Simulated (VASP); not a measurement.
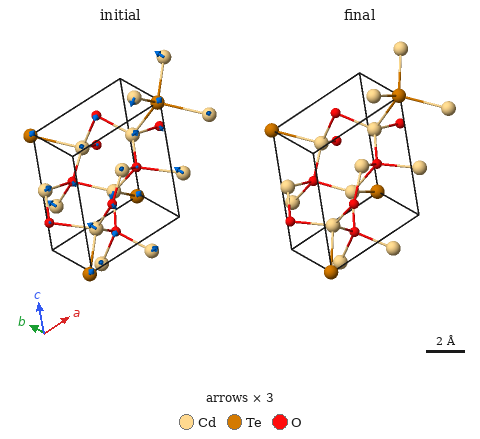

The structure of solid Cd4TeO3 (a generated structure, set up in P1) before (left) and after (right) a relaxation, at one scale. The blue arrows give the displacements (the part carried along by the change of the cell is left out), magnified 3 times.

The picture is a ball-and-stick view of the cell of the calculation, reduced to other axes, seen slightly off an axis. Lengths and directions refer to the drawn axes.

The run lets cell and atoms move.

Theory: Kohn-Sham DFT of a periodic cell, PBE, VASP PAW PBE potentials, recommended (VASP).

Input
```
  PREC = Normal
  ENCUT = 520
  EDIFF = 1E-5
  ISMEAR = 0
  SIGMA = 0.15
  LREAL = Auto
  LASPH = True
  NELM = 80
  ALGO = Fast
  ISIF = 3
  LWAVE = False
  LCHARG = False
  GGA = PE
  IBRION = 2
  NSW = 110
  EDIFFG = -0.03
  ISYM = 0
  KPAR = 8
```

Launched with:
```bash
cat potpaw_PBE.64/Cd/POTCAR potpaw_PBE.64/Te/POTCAR potpaw_PBE.64/O/POTCAR > POTCAR
mpirun -np 8 vasp_std > vasp.out
```

**Summarise the run.**

The energy falls by 88.7 meV per atom in 23 geometry steps. The largest force component goes from 1.6 to 0.022 eV/Å. Pressure: 3.57 GPa at the start and −0.01 GPa at the end. The atom that moves furthest relative to the cell is a Cd atom (0.21 Å along [−2 1 2]). By element the largest moves are Cd 0.21 Å, O 0.17 Å, Te 0.17 Å. The volume changes by +1.7 %, with a 5.625 → 5.652 Å (+0.5 %), b 5.628 → 5.656 Å (+0.5 %), c 6.344 → 6.496 Å (+2.4 %), β 65.4° → 64.0°. Among the contacts that change: Cd–O 2.529 → 2.291 Å, Cd–O 2.071 → 2.282 Å, Cd–O 2.089 → 2.287 Å, Cd–O 2.104 → 2.277 Å. Bond angles that change, for instance: Cd–O–Cd 103.0° → 116.2°, O–Cd–O 125.8° → 115.3°, O–Cd–O 104.8° → 114.5°. The space group stays P1 (No. 1).

The PBE cell relaxation behind this (8 atoms in its input) took 13 min of wall time on 8 MPI ranks of Intel Xeon Platinum 8559C (Emerald Rapids). The host was shared with other jobs.

Follow-up:

There is a warning in the output of the VASP run above:

```
You have a (more or less) 'small supercell' and for smaller cells
it is recommended to use the reciprocal-space projection scheme!
The real-space optimization is not efficient for small cells and it
is also less accurate ...
Therefore, set LREAL=.FALSE. in the INCAR file.
```

LREAL = Auto evaluates the projectors on a real-space grid. That approximation is meant to save time in large cells, and LREAL = .FALSE. avoids its error.

So the calculation was run again with this line in the INCAR, and nothing else changed:

```
LREAL = .FALSE.
```

The warning no longer appears.

|  | first run | second run |
| --- | --- | --- |
| relaxed length of the first cell vector (Å) | 6.496 | 6.494 |

Here the values hardly move, which could only be known by checking. The table's cell vectors are those of the input file, which needn't be the axes named or drawn above.

Both runs used VASP 6.6.1, the later one in a build with local bug fixes that don't change this comparison. The second took 142 min on one core of an Intel Xeon Platinum 8375C, on a shared host.
